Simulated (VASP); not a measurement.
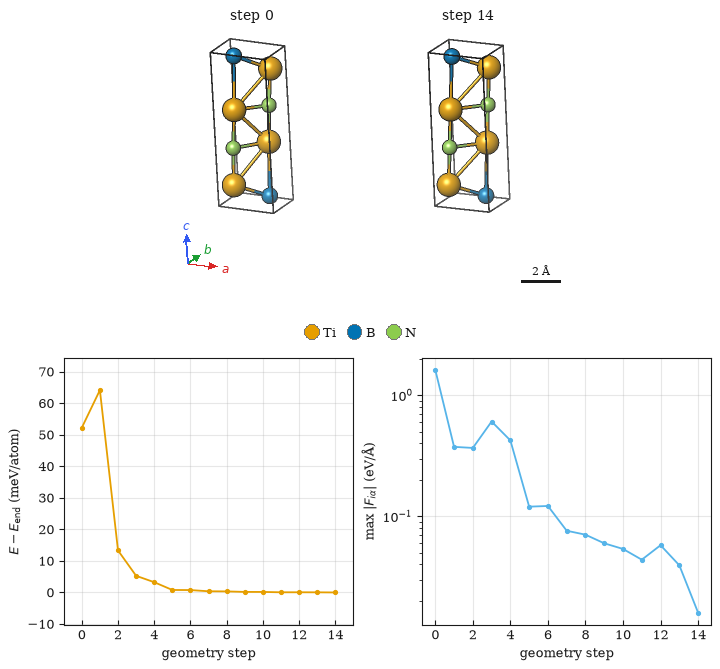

First and last geometry of a relaxation of solid Ti$_{2}$BN (a generated structure, set up in P1), with the history of the run. Style: ball-and-stick. Shown: the cell of the calculation, reduced to other axes, slightly off an axis. Lengths and directions refer to the drawn axes.

The run lets cell and atoms move.

Theory: Kohn-Sham DFT of a periodic cell, PBE, VASP PAW PBE potentials, recommended (VASP 6.6.1).

Input
```
SYSTEM = Ti2BN
PREC = Normal
ENCUT = 520
EDIFF = 1E-5
ISMEAR = 0
SIGMA = 0.15
LREAL = Auto
LASPH = .TRUE.
NELM = 80
ALGO = Fast
ISIF = 3
LWAVE = .FALSE.
LCHARG = .FALSE.
GGA = PE
IBRION = 2
NSW = 110
EDIFFG = -0.03
ISYM = 0
KPAR = 4
```

Launched with:
```bash
cat potpaw_PBE.64/Ti_sv/POTCAR potpaw_PBE.64/B/POTCAR potpaw_PBE.64/N/POTCAR > POTCAR
mpirun -np 4 vasp_std > vasp.out
```

What do the curves and the structures tell?

It converged. The largest moves relative to the cell, 0.094 Å, are those of Ti and N atoms. Largest moves by element: N 0.094 Å, Ti 0.092 Å, B 0.059 Å. Cell: a 3.044 → 3.014 Å (−1.0 %), b 3.093 → 3.142 Å (+1.6 %), c 8.699 → 8.753 Å (+0.6 %), α 98.9° → 100.3°, β 92.0° → 90.0°, γ 91.0° → 90.0°. Volume +0.9 %. Near-neighbour distances that change, for instance: Ti–Ti 2.811 → 3.006 Å, Ti–Ti 3.187 → 3.004 Å, N–Ti 2.038 → 2.177 Å, Ti–Ti 3.141 → 3.005 Å. Among the angles between lasting bonds that change: Ti–N–Ti 97.7° → 91.5°, Ti–N–Ti 170.9° → 176.8°, Ti–N–Ti 86.5° → 92.3°. Within 0.06 Å the space group is P1 at the start and Cmcm at the end; at a tighter tolerance it can be lower. After 14 geometry steps the energy has fallen by 52.2 meV per atom. The largest force component goes from 1.6 to 0.016 eV/Å. Pressure: 4.85 GPa at the start and 0.01 GPa at the end. At step 1 the optimiser overshot: the energy rose above the start, and later steps came back.

```csv
step,"E − E(0), meV/atom","largest force component, eV/Å","pressure, GPa","volume, Å³/atom"
0,0.00,1.6186,4.85,10.108
1,11.94,0.3744,-7.78,10.556
2,-38.89,0.3669,-5.78,10.469
3,-46.94,0.6063,3.45,10.067
4,-48.97,0.4231,0.53,10.188
5,-51.43,0.1201,0.24,10.195
6,-51.46,0.1216,0.23,10.196
7,-51.85,0.0759,-0.36,10.216
8,-51.88,0.0704,-0.62,10.226
9,-52.05,0.0598,0.36,10.182
10,-52.06,0.0537,0.30,10.187
11,-52.17,0.0438,0.07,10.192
12,-52.16,0.0577,-0.07,10.196
13,-52.18,0.0393,-0.01,10.194
14,-52.22,0.0160,0.01,10.195
```

The PBE cell relaxation behind this (8 atoms in its input) needed 32 min of wall time on 4 MPI ranks of Intel Xeon 6975P-C (Granite Rapids). The host was shared, so the time is rough.

Refining the calculation:

There is a warning in the output of the VASP run above:

```
You have a (more or less) 'small supercell' and for smaller cells
it is recommended to use the reciprocal-space projection scheme!
The real-space optimization is not efficient for small cells and it
is also less accurate ...
Therefore, set LREAL=.FALSE. in the INCAR file.
```

LREAL = Auto evaluates the projectors on a real-space grid. That approximation is meant to save time in large cells, and LREAL = .FALSE. avoids its error.

The run was repeated with this line in the INCAR, all else as before:

```
LREAL = .FALSE.
```

The warning no longer appears.

|  | first run | second run |
| --- | --- | --- |
| relaxed volume per atom (Å³) | 10.19 | 10.20 |
| relaxed length of the first cell vector (Å) | 8.753 | 8.755 |
| relaxed length of the second cell vector (Å) | 8.753 | 8.754 |
| relaxed length of the third cell vector (Å) | 3.014 | 3.015 |

Here the values hardly move, which could only be known by checking. The table's cell vectors are those of the input file, which needn't be the axes named or drawn above.

Both runs used VASP 6.6.1, the later one in a build with local bug fixes. The second took 169 min on one core of an Intel Xeon Platinum 8375C, on a shared host.
